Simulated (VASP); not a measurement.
**Run report: AlInN2, geometry relaxation (part 6 of 6)**

Continued. System: AlInN2 (interface cell, 16 atoms in the cell). Method: Kohn-Sham DFT of a periodic cell, LDA, VASP PAW LDA potentials, recommended, no spin polarisation (VASP 6.6.1); cutoff 220 eV, 3×2×1 k-mesh, Gaussian smearing of 0.05 eV. 

Geometry of the input (Å; fractional positions):
```
3.3323  0.0000  0.0000
0.0000  5.3983  0.0000
0.0000  0.0000  11.6064
Al 0.0000  0.0000  0.1432
Al 0.5000  0.0000  0.3580
Al 0.5000  0.5000  0.0716
Al 0.0000  0.5000  0.2864
N  0.0000  0.6220  0.1432
N  0.5000  0.6220  0.3580
N  0.5000  0.1220  0.0716
N  0.0000  0.1220  0.2864
N  0.0000  0.6220  0.6198
N  0.5000  0.6220  0.9049
N  0.5000  0.1220  0.5247
N  0.0000  0.1220  0.8099
In 0.0000  0.0000  0.6198
In 0.5000  0.0000  0.9049
In 0.5000  0.5000  0.5247
In 0.0000  0.5000  0.8099
```

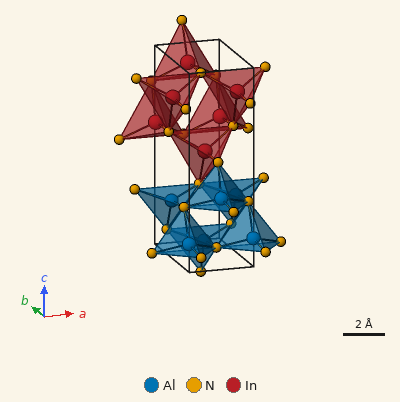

The geometry at step 22, counting from 0 (polyhedral view of the cell of the calculation, seen slightly off an axis; polyhedra are completed across the faces of the cell).

Parts of OUTCAR, continued:
```
     49       7.1200      2.00000
     50       7.1749      2.00000
     51       7.2147      2.00000
     52       7.3851      2.00000
     53      11.9532      0.00000
     54      12.1896      0.00000
     55      12.9207      0.00000
     56      13.2170      0.00000
     57      13.8003      0.00000
     58      13.8275      0.00000
     59      14.3172      0.00000
     60      14.7636      0.00000
     61      14.8813      0.00000
     62      14.9335      0.00000
     63      15.4309      0.00000
     64      15.5162      0.00000

 k-point     3 :       0.0000    0.5000    0.0000
  band No.  band energies     occupation
      1      -7.7392      2.00000
      2      -7.7392      2.00000
      3      -7.6486      2.00000
      4      -7.6486      2.00000
      5      -7.2296      2.00000
      6      -7.2296      2.00000
      7      -6.1208      2.00000
      8      -6.1208      2.00000
      9      -5.3561      2.00000
     10      -5.3561      2.00000
     11      -5.3409      2.00000
     12      -5.3409      2.00000
     13      -5.1565      2.00000
     14      -5.1565      2.00000
     15      -5.0645      2.00000
     16      -5.0645      2.00000
     17      -4.8762      2.00000
     18      -4.8762      2.00000
     19      -4.8165      2.00000
     20      -4.8165      2.00000
     21      -4.6723      2.00000
     22      -4.6723      2.00000
     23      -4.6014      2.00000
     24      -4.6014      2.00000
     25      -4.3691      2.00000
     26      -4.3691      2.00000
     27      -3.3521      2.00000
     28      -3.3521      2.00000
     29       2.0177      2.00000
     30       2.0177      2.00000
     31       3.1815      2.00000
     32       3.1815      2.00000
     33       3.6970      2.00000
     34       3.6970      2.00000
     35       4.3743      2.00000
     36       4.3743      2.00000
     37       4.9730      2.00000
     38       4.9730      2.00000
     39       5.6121      2.00000
     40       5.6121      2.00000
     41       6.0435      2.00000
     42       6.0435      2.00000
     43       6.1089      2.00000
     44       6.1089      2.00000
     45       6.4642      2.00000
     46       6.4642      2.00000
     47       6.8647      2.00000
     48       6.8647      2.00000
     49       7.7907      2.00000
     50       7.7907      2.00000
     51       7.8057      2.00000
     52       7.8058      2.00000
     53      11.6616      0.00000
     54      11.6616      0.00000
     55      12.0724      0.00000
     56      12.0724      0.00000
     57      12.9452      0.00000
     58      12.9452      0.00000
     59      13.2875      0.00000
     60      13.2875      0.00000
     61      15.0154      0.00000
     62      15.0154      0.00000
     63      15.6309      0.00000
     64      15.6309      0.00000

 k-point     4 :       0.3333    0.5000    0.0000
  band No.  band energies     occupation
      1      -7.6568      2.00000
      2      -7.6568      2.00000
      3      -7.4624      2.00000
      4      -7.4624      2.00000
      5      -6.8362      2.00000
      6      -6.8362      2.00000
      7      -5.9937      2.00000
      8      -5.9937      2.00000
      9      -5.2730      2.00000
     10      -5.2730      2.00000
     11      -5.1983      2.00000
     12      -5.1983      2.00000
     13      -5.0739      2.00000
     14      -5.0739      2.00000
     15      -4.9874      2.00000
     16      -4.9874      2.00000
     17      -4.8594      2.00000
     18      -4.8594      2.00000
     19      -4.7905      2.00000
     20      -4.7905      2.00000
     21      -4.6880      2.00000
     22      -4.6880      2.00000
     23      -4.5011      2.00000
     24      -4.5011      2.00000
     25      -3.6550      2.00000
     26      -3.6550      2.00000
     27      -2.9122      2.00000
     28      -2.9122      2.00000
     29       1.9263      2.00000
     30       1.9263      2.00000
     31       2.0816      2.00000
     32       2.0816      2.00000
     33       2.5505      2.00000
     34       2.5505      2.00000
     35       3.4197      2.00000
     36       3.4197      2.00000
     37       3.8235      2.00000
     38       3.8235      2.00000
     39       5.2985      2.00000
     40       5.2985      2.00000
     41       5.5302      2.00000
     42       5.5302      2.00000
     43       6.0534      2.00000
     44       6.0534      2.00000
     45       6.2099      2.00000
     46       6.2099      2.00000
     47       6.5573      2.00000
     48       6.5573      2.00000
     49       6.7958      2.00000
     50       6.7958      2.00000
     51       6.9670      2.00000
     52       6.9670      2.00000
     53      12.0822      0.00000
     54      12.0822      0.00000
     55      12.2379      0.00000
     56      12.2379      0.00000
     57      13.3250      0.00000
     58      13.3250      0.00000
     59      14.0860      0.00000
     60      14.0860      0.00000
     61      14.5602      0.00000
     62      14.5602      0.00000
     63      15.8125      0.00000
     64      15.8125      0.00000

------------------------ aborting loop because EDIFF is reached ----------------------------------------

  FORCE on cell =-STRESS in cart. coord.  units (eV):
  Direction    XX          YY          ZZ          XY          YZ          ZX
  --------------------------------------------------------------------------------------
  -------------------------------------------------------------------------------------
  Total      -42.2788882    -57.3519914     -0.0497165      0.0000000      0.0000000      0.0000000
  in kB     -372.3564935   -505.1075687     -0.4378609      0.0000000      0.0000000      0.0000000
  external PRESSURE =    -292.6339743 kB  Pullay stress =       0.0000000 kB

 VOLUME and BASIS-vectors are now :
 -----------------------------------------------------------------------------
  energy-cutoff  :      220.00
  volume of cell :      181.92
      direct lattice vectors                 reciprocal lattice vectors
     3.332299987  0.000000000  0.000000000     0.300093030  0.000000000  0.000000000
     0.000000000  5.398325980  0.000000000     0.000000000  0.185242611  0.000000000
     0.000000000  0.000000000 10.112813802     0.000000000  0.000000000  0.098884447

 POSITION                                       TOTAL-FORCE (eV/Angst)
 -----------------------------------------------------------------------------------
      0.00000      0.12275      1.41246         0.000000      0.002140     -0.006249
      1.66615      0.07859      3.60953         0.000000      0.003531     -0.009724
      1.66615      2.77776      0.73520         0.000000      0.003531      0.009724
      0.00000      2.82192      2.93227         0.000000      0.002140      0.006249
      0.00000      3.58545      1.24248         0.000000     -0.005355      0.011481
      1.66615      3.54536      3.45800         0.000000     -0.003210     -0.000503
      1.66615      0.84619      0.88673         0.000000     -0.003210      0.000503
      0.00000      0.88629      3.10225         0.000000     -0.005355     -0.011481
      0.00000      3.19777      6.28056         0.000000     -0.005909      0.007454
      1.66615      3.21231      9.11820         0.000000     -0.003346      0.008560
      1.66615      0.51315      5.33934         0.000000     -0.003346     -0.008560
      0.00000      0.49860      8.17699         0.000000     -0.005909     -0.007454
      0.00000      5.23310      6.25195         0.000000      0.003454     -0.010835
      1.66615      5.25236      9.12685         0.000000      0.008696     -0.003058
      1.66615      2.55320      5.33070         0.000000      0.008696      0.003058
      0.00000      2.53393      8.20560         0.000000      0.003454      0.010835
 -----------------------------------------------------------------------------------
    total drift:                                0.000000     -0.001979      0.000446

  FREE ENERGIE OF THE ION-ELECTRON SYSTEM (eV)
  ---------------------------------------------------
  free  energy   TOTEN  =      -116.6426210634 eV

  energy  without entropy=     -116.6426210634  energy(sigma->0) =     -116.64262106

 reached required accuracy - stopping structural energy minimisation
```

CONTCAR:
```
AlInN2
   1.00000000000000
     3.3322999874999999    0.0000000000000000    0.0000000000000000
     0.0000000000000000    5.3983259798000001    0.0000000000000000
     0.0000000000000000    0.0000000000000000   10.1128138020270999
  Al              N               In
     4     8     4
Direct
     0.0000000000000000    0.0227392181255715    0.1396706706369416
     0.5000000000000000    0.0145590337882361    0.3569263495710908
     0.5000000000000000    0.5145590337882358    0.0727002137289069
     0.0000000000000000    0.5227392181255717    0.2899558925630612
     0.0000000000000000    0.6641784770433192    0.1228618940790919
     0.5000000000000000    0.6567509496765450    0.3419426274898231
     0.5000000000000000    0.1567509496765447    0.0876839358101745
     0.0000000000000000    0.1641784770433193    0.3067646691209108
     0.0000000000000000    0.5923624140445699    0.6210493415076876
     0.5000000000000000    0.5950567702650574    0.9016486175589830
     0.5000000000000000    0.0950567702650572    0.5279779456410129
     0.0000000000000000    0.0923624140445697    0.8085772217923100
     0.0000000000000000    0.9693925910466132    0.6182203105911154
     0.5000000000000000    0.9729605460100880    0.9025034929402740
     0.5000000000000000    0.4729605460100876    0.5271230702597218
     0.0000000000000000    0.4693925910466130    0.8114062527088822

  0.00000000E+00  0.00000000E+00  0.00000000E+00
  0.00000000E+00  0.00000000E+00  0.00000000E+00
  0.00000000E+00  0.00000000E+00  0.00000000E+00
  0.00000000E+00  0.00000000E+00  0.00000000E+00
  0.00000000E+00  0.00000000E+00  0.00000000E+00
  0.00000000E+00  0.00000000E+00  0.00000000E+00
  0.00000000E+00  0.00000000E+00  0.00000000E+00
  0.00000000E+00  0.00000000E+00  0.00000000E+00
  0.00000000E+00  0.00000000E+00  0.00000000E+00
  0.00000000E+00  0.00000000E+00  0.00000000E+00
  0.00000000E+00  0.00000000E+00  0.00000000E+00
  0.00000000E+00  0.00000000E+00  0.00000000E+00
  0.00000000E+00  0.00000000E+00  0.00000000E+00
  0.00000000E+00  0.00000000E+00  0.00000000E+00
  0.00000000E+00  0.00000000E+00  0.00000000E+00
  0.00000000E+00  0.00000000E+00  0.00000000E+00
```

Trajectory as extended XYZ (Å, eV, eV/Å), 6 of the 37 frames kept, from step=0 to step=36:
```
16
Lattice="3.3323 0.0000 0.0000 0.0000 5.3983 0.0000 0.0000 0.0000 11.6064" Properties=species:S:1:pos:R:3:forces:R:3 step=0 energy=-110.34408
Al    0.0000    0.0000    1.6621    0.0000  -0.5665  -2.0451
Al    1.6662    0.0000    4.1554    0.0000  -0.1008   1.5119
Al    1.6662    2.6992    0.8311    0.0000  -0.1008  -1.5119
Al    0.0000    2.6992    3.3243    0.0000  -0.5665   2.0451
N     0.0000    3.3578    1.6621    0.0000   0.7810  -2.0960
N     1.6662    3.3578    4.1554    0.0000   1.0022  -2.3211
N     1.6662    0.6586    0.8311    0.0000   1.0022   2.3211
N     0.0000    0.6586    3.3243    0.0000   0.7810   2.0960
N     0.0000    3.3578    7.1931    0.0000  -1.1076   1.3287
N     1.6662    3.3578   10.5031    0.0000  -1.6236   1.8634
N     1.6662    0.6586    6.0898    0.0000  -1.6236  -1.8634
N     0.0000    0.6586    9.3998    0.0000  -1.1076  -1.3287
In    0.0000    0.0000    7.1931    0.0000   0.9851   1.1848
In    1.6662    0.0000   10.5031    0.0000   0.6302  -1.5417
In    1.6662    2.6992    6.0898    0.0000   0.6302   1.5417
In    0.0000    2.6992    9.3998    0.0000   0.9851  -1.1848
16
Lattice="3.3323 0.0000 0.0000 0.0000 5.3983 0.0000 0.0000 0.0000 10.2835" Properties=species:S:1:pos:R:3:forces:R:3 step=7 energy=-116.40937
Al    0.0000    5.3532    1.3854    0.0000   0.2795   0.4884
Al    1.6662    5.3800    3.6722    0.0000   0.1665   0.2160
Al    1.6662    2.6808    0.7458    0.0000   0.1665  -0.2160
Al    0.0000    2.6541    3.0327    0.0000   0.2795  -0.4884
N     0.0000    3.4147    1.3304    0.0000  -0.0400  -0.2578
N     1.6662    3.4406    3.5541    0.0000   0.2167  -0.2018
N     1.6662    0.7414    0.8640    0.0000   0.2167   0.2018
N     0.0000    0.7155    3.0877    0.0000  -0.0400   0.2578
N     0.0000    3.3546    6.4086    0.0000   0.0906   0.2045
N     1.6662    3.3103    9.3149    0.0000  -0.2806   0.4045
N     1.6662    0.6111    5.3866    0.0000  -0.2806  -0.4045
N     0.0000    0.6554    8.2930    0.0000   0.0906  -0.2045
In    0.0000    0.0077    6.3618    0.0000  -0.2227  -0.1308
In    1.6662    5.3650    9.2150    0.0000  -0.2100   0.0475
In    1.6662    2.6658    5.4866    0.0000  -0.2100  -0.0475
In    0.0000    2.7069    8.3398    0.0000  -0.2227   0.1308
16
Lattice="3.3323 0.0000 0.0000 0.0000 5.3983 0.0000 0.0000 0.0000 10.1658" Properties=species:S:1:pos:R:3:forces:R:3 step=14 energy=-116.53999
Al    0.0000    5.3947    1.4082    0.0000   0.0992   0.0309
Al    1.6662    5.3956    3.6194    0.0000   0.1482   0.2149
Al    1.6662    2.6964    0.7481    0.0000   0.1482  -0.2149
Al    0.0000    2.6955    2.9593    0.0000   0.0992  -0.0309
N     0.0000    3.4497    1.2614    0.0000   0.1077   0.2401
N     1.6662    3.4682    3.4766    0.0000   0.0512   0.0375
N     1.6662    0.7690    0.8909    0.0000   0.0512  -0.0375
N     0.0000    0.7505    3.1061    0.0000   0.1077  -0.2401
N     0.0000    3.3260    6.3434    0.0000  -0.0111  -0.0642
N     1.6662    3.2860    9.2119    0.0000  -0.0960   0.1073
N     1.6662    0.5869    5.3213    0.0000  -0.0960  -0.1073
N     0.0000    0.6268    8.1899    0.0000  -0.0111   0.0642
In    0.0000    5.3713    6.2617    0.0000  -0.2813   0.1108
In    1.6662    5.3330    9.1191    0.0000  -0.0179   0.1210
In    1.6662    2.6338    5.4142    0.0000  -0.0179  -0.1210
In    0.0000    2.6721    8.2716    0.0000  -0.2813  -0.1108
16
Lattice="3.3323 0.0000 0.0000 0.0000 5.3983 0.0000 0.0000 0.0000 10.1503" Properties=species:S:1:pos:R:3:forces:R:3 step=22 energy=-116.61275
Al    0.0000    0.0752    1.4341    0.0000  -0.0005  -0.1833
Al    1.6662    0.0494    3.6184    0.0000   0.0892  -0.0263
Al    1.6662    2.7486    0.7424    0.0000   0.0892   0.0263
Al    0.0000    2.7744    2.9268    0.0000  -0.0005   0.1833
N     0.0000    3.5481    1.2505    0.0000  -0.0736  -0.0126
N     1.6662    3.5077    3.4470    0.0000   0.1926   0.1863
N     1.6662    0.8085    0.9138    0.0000   0.1926  -0.1863
N     0.0000    0.8490    3.1103    0.0000  -0.0736   0.0126
N     0.0000    3.2365    6.3184    0.0000  -0.1041  -0.0071
N     1.6662    3.2452    9.1786    0.0000  -0.0956  -0.1541
N     1.6662    0.5460    5.3326    0.0000  -0.0956   0.1541
N     0.0000    0.5373    8.1928    0.0000  -0.1041   0.0071
In    0.0000    5.2734    6.2580    0.0000   0.1072   0.1486
In    1.6662    5.2922    9.1572    0.0000  -0.1153  -0.0664
In    1.6662    2.5930    5.3539    0.0000  -0.1153   0.0664
In    0.0000    2.5742    8.2531    0.0000   0.1072  -0.1486
16
Lattice="3.3323 0.0000 0.0000 0.0000 5.3983 0.0000 0.0000 0.0000 10.1108" Properties=species:S:1:pos:R:3:forces:R:3 step=29 energy=-116.64143
Al    0.0000    0.1170    1.4140    0.0000   0.0310   0.0006
Al    1.6662    0.0802    3.6074    0.0000  -0.0288   0.0235
Al    1.6662    2.7794    0.7365    0.0000  -0.0288  -0.0235
Al    0.0000    2.8161    2.9299    0.0000   0.0310  -0.0006
N     0.0000    3.5814    1.2411    0.0000   0.0215   0.0133
N     1.6662    3.5462    3.4490    0.0000  -0.0152   0.0436
N     1.6662    0.8470    0.8949    0.0000  -0.0152  -0.0436
N     0.0000    0.8823    3.1028    0.0000   0.0215  -0.0133
N     0.0000    3.1968    6.2775    0.0000   0.0012   0.0230
N     1.6662    3.2159    9.1169    0.0000  -0.0147   0.0043
N     1.6662    0.5168    5.3378    0.0000  -0.0147  -0.0043
N     0.0000    0.4976    8.1772    0.0000   0.0012  -0.0230
In    0.0000    5.2331    6.2497    0.0000   0.0269   0.0141
In    1.6662    5.2571    9.1309    0.0000  -0.0218  -0.0404
In    1.6662    2.5580    5.3238    0.0000  -0.0218   0.0404
In    0.0000    2.5339    8.2050    0.0000   0.0269  -0.0141
16
Lattice="3.3323 0.0000 0.0000 0.0000 5.3983 0.0000 0.0000 0.0000 10.1128" Properties=species:S:1:pos:R:3:forces:R:3 step=36 energy=-116.64262
Al    0.0000    0.1228    1.4125    0.0000   0.0021  -0.0062
Al    1.6662    0.0786    3.6095    0.0000   0.0035  -0.0097
Al    1.6662    2.7778    0.7352    0.0000   0.0035   0.0097
Al    0.0000    2.8219    2.9323    0.0000   0.0021   0.0062
N     0.0000    3.5855    1.2425    0.0000  -0.0054   0.0115
N     1.6662    3.5454    3.4580    0.0000  -0.0032  -0.0005
N     1.6662    0.8462    0.8867    0.0000  -0.0032   0.0005
N     0.0000    0.8863    3.1023    0.0000  -0.0054  -0.0115
N     0.0000    3.1978    6.2806    0.0000  -0.0059   0.0075
N     1.6662    3.2123    9.1182    0.0000  -0.0033   0.0086
N     1.6662    0.5131    5.3393    0.0000  -0.0033  -0.0086
N     0.0000    0.4986    8.1770    0.0000  -0.0059  -0.0075
In    0.0000    5.2331    6.2519    0.0000   0.0035  -0.0108
In    1.6662    5.2524    9.1268    0.0000   0.0087  -0.0031
In    1.6662    2.5532    5.3307    0.0000   0.0087   0.0031
In    0.0000    2.5339    8.2056    0.0000   0.0035   0.0108
```

Summary:

```json
{"quantity": "outcome", "value": "converged"}
{"quantity": "electrons treated", "value": "104"}
{"quantity": "free energy", "value": "−116.6426 eV"}
{"quantity": "gap on the k-point mesh", "value": "0.88 eV"}
{"quantity": "final volume", "value": "181.92 Å³"}
{"quantity": "largest force (length of the vector) at the end", "value": "0.013 eV/Å"}
{"quantity": "hardware", "value": "8 threads of AMD EPYC (Zen 3), 1656 GiB of memory available, shared host"}
{"quantity": "wall time", "value": "1.8 min (CPU time 14 min)"}
{"quantity": "peak memory", "value": "0.12 GiB"}
```

Remarks:

The mesh needn't hold the band edges, so the true gap of this method can differ. The k-point mesh may be coarse for a cell of this size, so the results may not be converged. The volume changed by more than 5 % on the plane waves of the start, so the result carries a basis error; a second relaxation from the end is advised.

Refining the calculation:

There is a fault in the input of the VASP run above. ENCUT = 220 eV lies below the default cutoff (ENMAX) of the N potential. An incomplete basis shows most in the stress, where it acts as a false pressure (Pulay stress), and so also in a relaxed cell. The usual choice for stresses is about 1.3 times the largest ENMAX.

The run was repeated with this line in the INCAR, all else as before:

```
ENCUT = 520
```

|  | first run | second run |
| --- | --- | --- |
| relaxed volume per atom (Å³) | 11.37 | 12.83 |
| relaxed length of the third cell vector (Å) | 10.113 | 11.415 |
| gap on the k mesh (eV) | 0.88 | 0.91 |

With the change the relaxed volume per atom grows by 1.46 Å³ (13 %). As far as this setting goes, the second run's values are the better ones. The other settings and the input cell are as before, and weren't tested. Both runs hold part of the cell fixed (LATTICE_CONSTRAINTS).

Both runs used VASP 6.6.1, the later one in a build with local bug fixes that don't change this comparison. The second took 12 min on one core of an Intel Xeon 6975P-C, on a shared host.

The run was launched with:

```sh
cat potpaw_LDA.64/Al/POTCAR potpaw_LDA.64/N/POTCAR potpaw_LDA.64/In_d/POTCAR > POTCAR
mpirun -np 8 vasp_std > vasp.out
```
